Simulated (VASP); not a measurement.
**Run report: Ga₂SnO, geometry relaxation (part 1 of 6)**

- system: Ga₂SnO (P1, 8 atoms in the cell)
- method: Kohn-Sham DFT of a periodic cell, PBE, VASP PAW PBE potentials, recommended, no spin polarisation (VASP 6.6.1)

The structure was built on a prototype by a generator; it need not be a known phase.

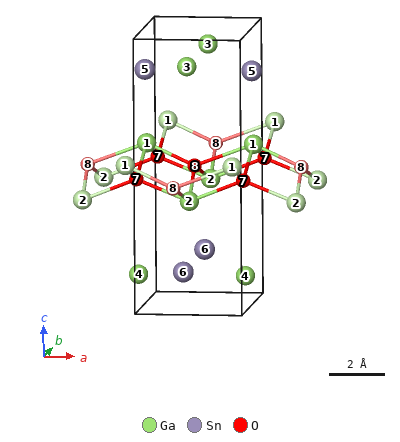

The starting structure (ball-and-stick view of the cell of the calculation, seen slightly off an axis; neighbours outside the cell are drawn fainter; atoms are numbered from 1 in the order of the input). An atom can appear more than once, as a periodic image.

**Key numbers**

| quantity | value |
| --- | --- |
| outcome | converged |
| space group (tolerance 0.01 Å) | P1 (1) |
| electrons treated | 92 |
| free energy | −34.3439 eV |
| gap on the k-point mesh | none (metallic) |
| pressure | −0.04 GPa |
| final volume | 155.71 Å³ |
| largest force (length of the vector) at the end | 0.027 eV/Å |
| final cell | a = 3.871 Å, b = 3.871 Å, c = 10.390 Å, α = 90.06°, β = 90.11°, γ = 89.98° |
| hardware | 4 threads of Intel Xeon (Granite Rapids), 176 GiB of memory available, shared host |
| wall time | 8.2 min (CPU time 33 min) |
| peak memory | 0.41 GiB |

**Remarks**

The volume changed by more than 5 % on the plane waves of the start, so the result carries a basis error; a second relaxation from the end is advised.

**INCAR**
```
PREC = Normal
ENCUT = 520
EDIFF = 1E-5
ISMEAR = 0
SIGMA = 0.15
LREAL = Auto
LASPH = T
NELM = 80
ALGO = Fast
ISIF = 3
LWAVE = F
LCHARG = F
GGA = PE
IBRION = 2
NSW = 110
EDIFFG = -0.03
ISYM = 0
KPAR = 4
```

**KPOINTS**
```
regular mesh
0
Gamma
  6 6 3
```

**POSCAR**
```
Ga2SnO
1.0
    4.0038789400      0.0029275500      0.0527046800
    0.0029275500      4.0759771000     -0.0649516700
    0.1411855500     -0.1739928500     10.4147606900
Ga Sn O
4 2 2
Direct
    0.0203367300      0.4958935500      0.5822751100
    0.5133214800      0.0148326000      0.4120755800
    0.5006046100      0.9959079800      0.9030247200
    0.9475307400      0.4440606500      0.1083646000
    0.0108132000      0.4852225300      0.8500626100
    0.4582938400      0.9864003400      0.1566451100
    0.0230381200      0.9947193700      0.4914798200
    0.4696239500      0.4845682000      0.5026023600
```

Command:
```bash
cat potpaw_PBE.64/Ga_d/POTCAR potpaw_PBE.64/Sn_d/POTCAR potpaw_PBE.64/O/POTCAR > POTCAR
mpirun -np 4 vasp_std > vasp.out
```

**OSZICAR**
```
N       E                     dE             d eps       ncg     rms          rms(c)
DAV:   1     0.106021705458E+04    0.10602E+04   -0.43710E+04  6542   0.281E+03
DAV:   2     0.187063378995E+03   -0.87315E+03   -0.84574E+03  6232   0.754E+02
DAV:   3    -0.161727243293E+02   -0.20324E+03   -0.19551E+03  7136   0.246E+02
DAV:   4    -0.364482535437E+02   -0.20276E+02   -0.19884E+02  7795   0.764E+01
DAV:   5    -0.372562910702E+02   -0.80804E+00   -0.80505E+00  7796   0.154E+01    0.116E+01
RMM:   6    -0.338095974040E+02    0.34467E+01   -0.16014E+01  7268   0.128E+01    0.540E+00
RMM:   7    -0.335011566925E+02    0.30844E+00   -0.13143E+00  8649   0.432E+00    0.264E+00
RMM:   8    -0.334707476108E+02    0.30409E-01   -0.37189E-01  7726   0.229E+00    0.667E-01
RMM:   9    -0.334763298347E+02   -0.55822E-02   -0.87473E-02  9261   0.111E+00    0.270E-01
RMM:  10    -0.334783514725E+02   -0.20216E-02   -0.18889E-02  9365   0.480E-01    0.148E-01
RMM:  11    -0.334799312562E+02   -0.15798E-02   -0.59766E-03  8008   0.303E-01    0.817E-02
RMM:  12    -0.334800172944E+02   -0.86038E-04   -0.24772E-03  7902   0.172E-01    0.232E-02
RMM:  13    -0.334801155439E+02   -0.98250E-04   -0.76157E-04  7264   0.955E-02    0.788E-03
RMM:  14    -0.334801525069E+02   -0.36963E-04   -0.30778E-04  5843   0.568E-02    0.604E-03
RMM:  15    -0.334801613234E+02   -0.88165E-05   -0.10190E-04  5320   0.368E-02    0.303E-03
RMM:  16    -0.334801648303E+02   -0.35069E-05   -0.43459E-05  4367   0.265E-02
   1 F= -.33480165E+02 E0= -.33464210E+02  d E =-.334802E+02
       N       E                     dE             d eps       ncg     rms          rms(c)
DAV:   1    -0.408391644440E+02   -0.73590E+01   -0.19381E+02  7768   0.101E+02    0.169E+01
RMM:   2    -0.352191256870E+02    0.56200E+01   -0.20106E+01  7576   0.347E+01    0.724E+00
RMM:   3    -0.341179603386E+02    0.11012E+01   -0.46010E+00  7738   0.142E+01    0.241E+00
RMM:   4    -0.340807130443E+02    0.37247E-01   -0.16920E+00  9187   0.696E+00    0.994E-01
RMM:   5    -0.340908553320E+02   -0.10142E-01   -0.22115E-01  8651   0.307E+00    0.787E-01
RMM:   6    -0.340947644352E+02   -0.39091E-02   -0.78397E-02  9352   0.155E+00    0.471E-01
RMM:   7    -0.340954863058E+02   -0.72187E-03   -0.12112E-02  9268   0.653E-01    0.895E-02
RMM:   8    -0.340957082545E+02   -0.22195E-03   -0.45207E-03  9092   0.347E-01    0.564E-02
RMM:   9    -0.340957776168E+02   -0.69362E-04   -0.11306E-03  9075   0.167E-01    0.374E-02
RMM:  10    -0.340958025037E+02   -0.24887E-04   -0.46841E-04  7570   0.103E-01    0.186E-02
RMM:  11    -0.340958153253E+02   -0.12822E-04   -0.17994E-04  5752   0.604E-02    0.168E-02
RMM:  12    -0.340958186566E+02   -0.33313E-05   -0.79901E-05  4932   0.447E-02
   2 F= -.34095819E+02 E0= -.34092364E+02  d E =-.615654E+00
       N       E                     dE             d eps       ncg     rms          rms(c)
DAV:   1    -0.343520077742E+02   -0.25619E+00   -0.74264E+00  7920   0.225E+01    0.314E+00
RMM:   2    -0.341573712876E+02    0.19464E+00   -0.67137E-01  7606   0.674E+00    0.140E+00
RMM:   3    -0.341140220410E+02    0.43349E-01   -0.19612E-01  7592   0.329E+00    0.386E-01
RMM:   4    -0.341139777748E+02    0.44266E-04   -0.64008E-02  9341   0.139E+00    0.185E-01
RMM:   5    -0.341144749970E+02   -0.49722E-03   -0.81416E-03  9293   0.536E-01    0.164E-01
RMM:   6    -0.341145178361E+02   -0.42839E-04   -0.19800E-03  9271   0.265E-01    0.797E-02
RMM:   7    -0.341144988728E+02    0.18963E-04   -0.55325E-04  8125   0.158E-01    0.230E-02
RMM:   8    -0.341145119952E+02   -0.13122E-04   -0.25200E-04  7634   0.904E-02    0.115E-02
RMM:   9    -0.341145182433E+02   -0.62482E-05   -0.67262E-05  5275   0.474E-02
   3 F= -.34114518E+02 E0= -.34111819E+02  d E =-.634353E+00
       N       E                     dE             d eps       ncg     rms          rms(c)
DAV:   1    -0.341222954671E+02   -0.77835E-02   -0.93256E+01  6832   0.491E+01    0.324E+00
RMM:   2    -0.342790107440E+02   -0.15672E+00   -0.35264E+00  7681   0.136E+01    0.173E+00
RMM:   3    -0.342826045093E+02   -0.35938E-02   -0.89857E-01  9169   0.614E+00    0.659E-01
RMM:   4    -0.342869470824E+02   -0.43426E-02   -0.15126E-01  9003   0.238E+00    0.401E-01
RMM:   5    -0.342880845160E+02   -0.11374E-02   -0.28341E-02  9425   0.104E+00    0.217E-01
RMM:   6    -0.342885055366E+02   -0.42102E-03   -0.63443E-03  9038   0.485E-01    0.784E-02
RMM:   7    -0.342886273148E+02   -0.12178E-03   -0.17649E-03  9072   0.252E-01    0.283E-02
RMM:   8    -0.342886790818E+02   -0.51767E-04   -0.59806E-04  8694   0.118E-01    0.158E-02
RMM:   9    -0.342886902443E+02   -0.11163E-04   -0.13399E-04  6101   0.583E-02    0.783E-03
RMM:  10    -0.342886939034E+02   -0.36591E-05   -0.56867E-05  4421   0.328E-02
   4 F= -.34288694E+02 E0= -.34286135E+02  d E =-.174176E+00
       N       E                     dE             d eps       ncg     rms          rms(c)
DAV:   1    -0.342835780773E+02    0.51122E-02   -0.78261E+00  6923   0.134E+01    0.968E-01
RMM:   2    -0.342964980740E+02   -0.12920E-01   -0.28931E-01  7853   0.374E+00    0.498E-01
RMM:   3    -0.342968160580E+02   -0.31798E-03   -0.78485E-02  9130   0.173E+00    0.199E-01
RMM:   4    -0.342972704170E+02   -0.45436E-03   -0.12401E-02  8566   0.719E-01    0.128E-01
RMM:   5    -0.342974347170E+02   -0.16430E-03   -0.31490E-03  9451   0.336E-01    0.718E-02
RMM:   6    -0.342974841794E+02   -0.49462E-04   -0.60147E-04  9054   0.144E-01    0.204E-02
RMM:   7    -0.342974911521E+02   -0.69727E-05   -0.15426E-04  7265   0.806E-02    0.868E-03
RMM:   8    -0.342974969645E+02   -0.58124E-05   -0.69265E-05  4975   0.478E-02
   5 F= -.34297497E+02 E0= -.34294924E+02  d E =-.182979E+00
       N       E                     dE             d eps       ncg     rms          rms(c)
DAV:   1    -0.344292496302E+02   -0.13176E+00   -0.92467E+00  6762   0.179E+01    0.227E+00
RMM:   2    -0.343621927428E+02    0.67057E-01   -0.54609E-01  7762   0.590E+00    0.124E+00
RMM:   3    -0.343238601029E+02    0.38333E-01   -0.15212E-01  7718   0.266E+00    0.255E-01
RMM:   4    -0.343261102530E+02   -0.22502E-02   -0.44232E-02  9012   0.122E+00    0.137E-01
RMM:   5    -0.343265944167E+02   -0.48416E-03   -0.63866E-03  9425   0.445E-01    0.119E-01
RMM:   6    -0.343265984577E+02   -0.40410E-05   -0.11179E-03  7769   0.246E-01    0.398E-02
RMM:   7    -0.343266136576E+02   -0.15200E-04   -0.49598E-04  9015   0.127E-01    0.138E-02
RMM:   8    -0.343266192640E+02   -0.56064E-05   -0.94582E-05  6271   0.549E-02
   6 F= -.34326619E+02 E0= -.34323886E+02  d E =-.291223E-01
       N       E                     dE             d eps       ncg     rms          rms(c)
DAV:   1    -0.343358814751E+02   -0.92678E-02   -0.67264E-01  6946   0.471E+00    0.609E-01
RMM:   2    -0.343309332443E+02    0.49482E-02   -0.37721E-02  7724   0.155E+00    0.335E-01
RMM:   3    -0.343281622167E+02    0.27710E-02   -0.11426E-02  7870   0.706E-01    0.684E-02
RMM:   4    -0.343283091482E+02   -0.14693E-03   -0.29971E-03  8938   0.325E-01    0.394E-02
RMM:   5    -0.343283463074E+02   -0.37159E-04   -0.49527E-04  9128   0.125E-01    0.341E-02
RMM:   6    -0.343283468811E+02   -0.57369E-06   -0.97085E-05  7168   0.725E-02
   7 F= -.34328347E+02 E0= -.34325616E+02  d E =-.308499E-01
       N       E                     dE             d eps       ncg     rms          rms(c)
DAV:   1    -0.343296976534E+02   -0.13513E-02   -0.11998E-01  6944   0.197E+00    0.257E-01
RMM:   2    -0.343287865094E+02    0.91114E-03   -0.66328E-03  7714   0.646E-01    0.141E-01
RMM:   3    -0.343282972839E+02    0.48923E-03   -0.20849E-03  7914   0.297E-01    0.296E-02
RMM:   4    -0.343283194042E+02   -0.22120E-04   -0.53164E-04  8960   0.138E-01    0.166E-02
RMM:   5    -0.343283251350E+02   -0.57308E-05   -0.85612E-05  6133   0.542E-02
   8 F= -.34328325E+02 E0= -.34325609E+02  d E =-.308282E-01
       N       E                     dE             d eps       ncg     rms          rms(c)
DAV:   1    -0.344138561294E+02   -0.85537E-01   -0.72780E+00  6804   0.176E+01    0.211E+00
RMM:   2    -0.343477527030E+02    0.66103E-01   -0.48208E-01  7734   0.573E+00    0.947E-01
RMM:   3    -0.343344141477E+02    0.13339E-01   -0.13781E-01  7501   0.270E+00    0.276E-01
RMM:   4    -0.343359983736E+02   -0.15842E-02   -0.49041E-02  9230   0.120E+00    0.130E-01
RMM:   5    -0.343364901396E+02   -0.49177E-03   -0.63885E-03  9442   0.440E-01    0.115E-01
RMM:   6    -0.343364979030E+02   -0.77634E-05   -0.98853E-04  8396   0.208E-01    0.701E-02
RMM:   7    -0.343365164816E+02   -0.18579E-04   -0.39571E-04  8322   0.121E-01    0.188E-02
RMM:   8    -0.343365181194E+02   -0.16378E-05   -0.11525E-04  6524   0.639E-02    0.999E-03
RMM:   9    -0.343365208951E+02   -0.27757E-05   -0.39385E-05  4779   0.367E-02
   9 F= -.34336521E+02 E0= -.34333735E+02  d E =-.819576E-02
       N       E                     dE             d eps       ncg     rms          rms(c)
DAV:   1    -0.343388436936E+02   -0.23256E-02   -0.19679E-01  7136   0.299E+00    0.340E-01
RMM:   2    -0.343370963046E+02    0.17474E-02   -0.12203E-02  7717   0.910E-01    0.155E-01
RMM:   3    -0.343366973919E+02    0.39891E-03   -0.33895E-03  7485   0.434E-01    0.436E-02
RMM:   4    -0.343367138086E+02   -0.16417E-04   -0.10955E-03  9143   0.184E-01    0.204E-02
RMM:   5    -0.343367220691E+02   -0.82604E-05   -0.14445E-04  7057   0.686E-02    0.176E-02
RMM:   6    -0.343367201867E+02    0.18824E-05   -0.24488E-05  4115   0.389E-02
  10 F= -.34336720E+02 E0= -.34333941E+02  d E =-.839505E-02
       N       E                     dE             d eps       ncg     rms          rms(c)
DAV:   1    -0.343368276425E+02   -0.10557E-03   -0.83873E-03  7456   0.619E-01    0.714E-02
RMM:   2    -0.343367495390E+02    0.78103E-04   -0.53592E-04  7674   0.191E-01    0.325E-02
RMM:   3    -0.343367328022E+02    0.16737E-04   -0.15585E-04  6514   0.937E-02    0.894E-03
RMM:   4    -0.343367346693E+02   -0.18671E-05   -0.44085E-05  4448   0.418E-02
  11 F= -.34336735E+02 E0= -.34333958E+02  d E =-.840953E-02
       N       E                     dE             d eps       ncg     rms          rms(c)
DAV:   1    -0.343367542168E+02   -0.21415E-04   -0.20803E-03  6949   0.306E-01    0.363E-02
RMM:   2    -0.343367361895E+02    0.18027E-04   -0.14578E-04  7539   0.990E-02    0.164E-02
RMM:   3    -0.343367313960E+02    0.47935E-05   -0.37566E-05  4352   0.479E-02
  12 F= -.34336731E+02 E0= -.34333955E+02  d E =-.840626E-02
       N       E                     dE             d eps       ncg     rms          rms(c)
DAV:   1    -0.343418599751E+02   -0.51238E-02   -0.72443E-01  6517   0.424E+00    0.428E-01
RMM:   2    -0.343402477363E+02    0.16122E-02   -0.26105E-02  7813   0.118E+00    0.247E-01
RMM:   3    -0.343389493328E+02    0.12984E-02   -0.93116E-03  8680   0.546E-01    0.509E-02
RMM:   4    -0.343390470089E+02   -0.97676E-04   -0.13737E-03  9187   0.211E-01    0.336E-02
RMM:   5    -0.343390537807E+02   -0.67718E-05   -0.18820E-04  7853   0.813E-02    0.123E-02
RMM:   6    -0.343390556868E+02   -0.19062E-05   -0.41353E-05  4827   0.432E-02
  13 F= -.34339056E+02 E0= -.34336197E+02  d E =-.232429E-02
       N       E                     dE             d eps       ncg     rms          rms(c)
DAV:   1    -0.343399767834E+02   -0.92300E-03   -0.14436E-01  6930   0.189E+00    0.189E-01
RMM:   2    -0.343396694002E+02    0.30738E-03   -0.52284E-03  7860   0.527E-01    0.109E-01
RMM:   3    -0.343394162498E+02    0.25315E-03   -0.18513E-03  8715   0.244E-01    0.228E-02
RMM:   4    -0.343394358276E+02   -0.19578E-04   -0.27611E-04  8396   0.949E-02    0.153E-02
RMM:   5    -0.343394367174E+02   -0.88980E-06   -0.37478E-05  4716   0.401E-02
  14 F= -.34339437E+02 E0= -.34336544E+02  d E =-.270532E-02
       N       E                     dE             d eps       ncg     rms          rms(c)
DAV:   1    -0.343539663016E+02   -0.14530E-01   -0.78720E-01  7944   0.665E+00    0.775E-01
RMM:   2    -0.343427926533E+02    0.11174E-01   -0.49107E-02  7580   0.182E+00    0.337E-01
RMM:   3    -0.343406096206E+02    0.21830E-02   -0.14370E-02  7431   0.925E-01    0.875E-02
RMM:   4    -0.343406921121E+02   -0.82492E-04   -0.48716E-03  9296   0.388E-01    0.472E-02
RMM:   5    -0.343407264779E+02   -0.34366E-04   -0.59918E-04  8892   0.145E-01    0.458E-02
RMM:   6    -0.343407250808E+02    0.13971E-05   -0.13278E-04  6782   0.715E-02    0.311E-02
RMM:   7    -0.343407167980E+02    0.82829E-05   -0.42011E-05  4873   0.493E-02
  15 F= -.34340717E+02 E0= -.34337793E+02  d E =-.128008E-02
       N       E                     dE             d eps       ncg     rms          rms(c)
DAV:   1    -0.343409233662E+02   -0.19829E-03   -0.13914E-02  7881   0.871E-01    0.107E-01
RMM:   2    -0.343407045576E+02    0.21881E-03   -0.91495E-04  7574   0.249E-01    0.466E-02
RMM:   3    -0.343406634140E+02    0.41144E-04   -0.27741E-04  6967   0.129E-01    0.117E-02
RMM:   4    -0.343406660782E+02   -0.26641E-05   -0.79038E-05  5545   0.544E-02
  16 F= -.34340666E+02 E0= -.34337747E+02  d E =-.122936E-02
       N       E                     dE             d eps       ncg     rms          rms(c)
DAV:   1    -0.343407920577E+02   -0.12864E-03   -0.50462E-03  7817   0.527E-01    0.643E-02
RMM:   2    -0.343407180024E+02    0.74055E-04   -0.34270E-04  7562   0.153E-01    0.276E-02
RMM:   3    -0.343407043161E+02    0.13686E-04   -0.98331E-05  6049   0.772E-02    0.675E-03
RMM:   4    -0.343407027788E+02    0.15373E-05   -0.22740E-05  3788   0.344E-02
  17 F= -.34340703E+02 E0= -.34337778E+02  d E =-.126606E-02
       N       E                     dE             d eps       ncg     rms          rms(c)
DAV:   1    -0.343403583052E+02    0.34601E-03   -0.50194E-01  6405   0.342E+00    0.145E-01
RMM:   2    -0.343412846660E+02   -0.92636E-03   -0.12049E-02  8042   0.805E-01    0.723E-02
RMM:   3    -0.343415625909E+02   -0.27792E-03   -0.41540E-03  9312   0.379E-01    0.350E-02
RMM:   4    -0.343415949336E+02   -0.32343E-04   -0.51127E-04  9174   0.139E-01    0.245E-02
RMM:   5    -0.343415972831E+02   -0.23495E-05   -0.10881E-04  6586   0.660E-02    0.817E-03
RMM:   6    -0.343415983124E+02   -0.10293E-05   -0.21129E-05  3988   0.362E-02
  18 F= -.34341598E+02 E0= -.34338688E+02  d E =-.895534E-03
       N       E                     dE             d eps       ncg     rms          rms(c)
DAV:   1    -0.343416743256E+02   -0.77042E-04   -0.29267E-02  6923   0.826E-01    0.340E-02
RMM:   2    -0.343417309694E+02   -0.56644E-04   -0.72446E-04  8093   0.197E-01    0.170E-02
RMM:   3    -0.343417477929E+02   -0.16824E-04   -0.25290E-04  7944   0.931E-02    0.885E-03
RMM:   4    -0.343417493456E+02   -0.15527E-05   -0.30116E-05  4170   0.409E-02
  19 F= -.34341749E+02 E0= -.34338844E+02  d E =-.104657E-02
       N       E                     dE             d eps       ncg     rms          rms(c)
DAV:   1    -0.343417228066E+02    0.24986E-04   -0.11608E-01  6545   0.164E+00    0.692E-02
RMM:   2    -0.343419330371E+02   -0.21023E-03   -0.27436E-03  8023   0.383E-01    0.345E-02
RMM:   3    -0.343419954616E+02   -0.62424E-04   -0.95121E-04  9210   0.183E-01    0.168E-02
RMM:   4    -0.343420030748E+02   -0.76132E-05   -0.11916E-04  7053   0.693E-02    0.115E-02
RMM:   5    -0.343420032419E+02   -0.16705E-06   -0.21197E-05  4019   0.352E-02
  20 F= -.34342003E+02 E0= -.34339105E+02  d E =-.130046E-02
       N       E                     dE             d eps       ncg     rms          rms(c)
DAV:   1    -0.343410978983E+02    0.90518E-03   -0.46285E-01  6531   0.328E+00    0.139E-01
RMM:   2    -0.343419494406E+02   -0.85154E-03   -0.11088E-02  8048   0.773E-01    0.695E-02
RMM:   3    -0.343422078226E+02   -0.25838E-03   -0.38542E-03  9303   0.365E-01    0.337E-02
RMM:   4    -0.343422388663E+02   -0.31044E-04   -0.48235E-04  9177   0.135E-01    0.241E-02
RMM:   5    -0.343422411818E+02   -0.23155E-05   -0.10168E-04  6425   0.639E-02    0.826E-03
RMM:   6    -0.343422421717E+02   -0.98986E-06   -0.20017E-05  3962   0.355E-02
  21 F= -.34342242E+02 E0= -.34339357E+02  d E =-.153939E-02
       N       E                     dE             d eps       ncg     rms          rms(c)
DAV:   1    -0.343441679930E+02   -0.19268E-02   -0.29427E-01  7154   0.321E+00    0.305E-01
RMM:   2    -0.343431315170E+02    0.10365E-02   -0.13292E-02  7781   0.893E-01    0.146E-01
RMM:   3    -0.343427867499E+02    0.34477E-03   -0.36013E-03  7697   0.439E-01    0.392E-02
RMM:   4    -0.343428428896E+02   -0.56140E-04   -0.12120E-03  8988   0.201E-01    0.184E-02
RMM:   5    -0.343428561570E+02   -0.13267E-04   -0.16969E-04  7311   0.774E-02    0.141E-02
RMM:   6    -0.343428573212E+02   -0.11642E-05   -0.31126E-05  4531   0.449E-02
  22 F= -.34342857E+02 E0= -.34339919E+02  d E =-.615150E-03
       N       E                     dE             d eps       ncg     rms          rms(c)
```

(Continued in part 2 of 6.)

A second look at the settings:

The output of the VASP run above holds a warning:

```
You have a (more or less) 'small supercell' and for smaller cells
it is recommended to use the reciprocal-space projection scheme!
The real-space optimization is not efficient for small cells and it
is also less accurate ...
Therefore, set LREAL=.FALSE. in the INCAR file.
```

LREAL = Auto evaluates the projectors on a real-space grid. That approximation is meant to save time in large cells, and LREAL = .FALSE. avoids its error.

The run was repeated with this line in the INCAR, all else as before:

```
LREAL = .FALSE.
```

The warning no longer appears.

|  | first run | second run |
| --- | --- | --- |
| energy per atom, σ → 0 (eV) | -4.2926 | -4.2923 |
| relaxed volume per atom (Å³) | 19.46 | 19.50 |
| relaxed length of the first cell vector (Å) | 3.871 | 3.875 |
| relaxed length of the second cell vector (Å) | 3.871 | 3.870 |
| relaxed length of the third cell vector (Å) | 10.390 | 10.402 |

Here the values hardly move, which could only be known by checking.

Both runs used VASP 6.6.1, the later one in a build with local bug fixes. The second took 45 min on one core of an Intel Xeon Platinum 8375C, on a shared host.
